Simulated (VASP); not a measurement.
## Geometry relaxation of Al3GaSb4 (part 4 of 4)

Al3GaSb4 (Cm, 8 atoms in the cell); Kohn-Sham DFT of a periodic cell, PBEsol, VASP PAW PBE potentials, recommended, no spin polarisation (VASP 6.6.1); cutoff 200 eV, 8×8×5 k-mesh, Gaussian smearing of 0.02 eV. 

Geometry of the input (Å; fractional positions):
```
0.0000  -3.0865  -3.0865
3.0865  6.1731  -3.0865
6.1731  -3.0865  3.0865
Ga 0.7500  0.5000  0.2500
Al 0.5000  -0.0000  0.5000
Al 0.2500  0.5000  0.7500
Al 0.0000  0.0000  0.0000
Sb 0.8125  0.6250  0.9375
Sb 0.5625  0.1250  0.1875
Sb 0.3125  0.6250  0.4375
Sb 0.0625  0.1250  0.6875
```

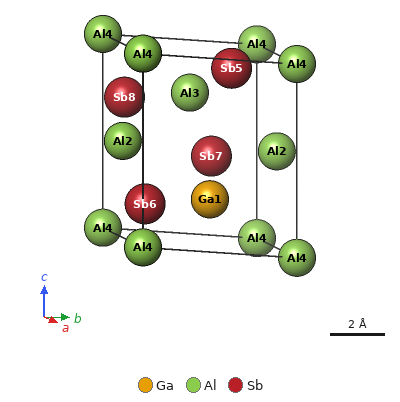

*The geometry at step 7, counting from 0 (spheres-only view of the cell of the calculation, seen slightly off an axis; atoms are numbered from 1 in the order of the input).*

**Trajectory as extended XYZ, continued**
```
8
Lattice="-0.0000 -3.0141 -3.0141 3.0128 6.0273 -3.0133 6.0268 -3.0139 3.0139" Properties=species:S:1:pos:R:3:forces:R:3 step=7 energy=-34.59183
Ga    3.0132   -0.0014   -3.0126    0.0062   0.0020  -0.0020
Al    6.0210    3.0143   -3.0143   -0.0083   0.0021  -0.0021
Al    6.0265    0.0003   -0.0003   -0.0016  -0.0026   0.0026
Al    0.0054   -0.0003    0.0003    0.0122  -0.0010   0.0010
Sb    7.5432   -1.5155   -1.4986   -0.0017   0.0043  -0.0043
Sb    1.5156   -1.4974   -1.5166    0.0000   0.0020  -0.0020
Sb    4.5026    1.5077   -1.5077   -0.0007  -0.0020   0.0020
Sb    4.5176   -1.5100    1.5100   -0.0061  -0.0048   0.0048
```

**Results in brief**

- outcome: converged
- space group (tolerance 0.01 Å): Cm (8)
- electrons treated: 42
- free energy: −34.5918 eV
- Fermi energy: 5.326 eV
- gap on the k-point mesh: 0.80 eV
- pressure: −0.06 GPa
- final volume: 218.96 Å³
- largest force (length of the vector) at the end: 0.012 eV/Å
- final cell: a = 4.263 Å, b = 7.381 Å, c = 7.382 Å, α = 99.60°, β = 90.00°, γ = 106.78°
- wall time: 4.1 min (CPU time 8.2 min)
- peak memory: 0.25 GiB

**Notes**

The volume changed by more than 5 % on the plane waves of the start, so the result carries a basis error; a second relaxation from the end is advised.

Hardware: 2 MPI ranks of Intel Xeon Platinum 8488C (Sapphire Rapids). The host was shared with other jobs.

Checking the settings:

There is a fault in the input of the VASP run above. ENCUT = 200 eV lies below the default cutoff (ENMAX) of the Ga_d potential. An incomplete basis shows most in the stress, where it acts as a false pressure (Pulay stress), and so also in a relaxed cell. The usual choice for stresses is about 1.3 times the largest ENMAX.

So the calculation was run again with this line in the INCAR, all else as before:

```
ENCUT = 380
```

|  | first run | second run |
| --- | --- | --- |
| relaxed volume per atom (Å³) | 27.37 | 29.13 |
| relaxed length of the first cell vector (Å) | 4.263 | 4.352 |
| relaxed length of the second cell vector (Å) | 7.381 | 7.537 |
| relaxed length of the third cell vector (Å) | 7.382 | 7.536 |
| gap on the k mesh (eV) | 0.80 | 0.73 |

With the change the relaxed volume per atom grows by 1.76 Å³ (6.4 %) and the gap falls by 0.07 eV. As far as this setting goes, the second run's values are the better ones. The other settings and the input cell are as before, and weren't tested.

Both runs used VASP 6.6.1, the later one in a build with local bug fixes that don't change this comparison. The second took 14 min on one core of an Intel Xeon Platinum 8259CL, on a shared host.

The calculation was launched with:

```sh
cat potpaw_PBE.64/Ga_d/POTCAR potpaw_PBE.64/Al/POTCAR potpaw_PBE.64/Sb/POTCAR > POTCAR
mpirun -np 2 vasp_std > vasp.out
```
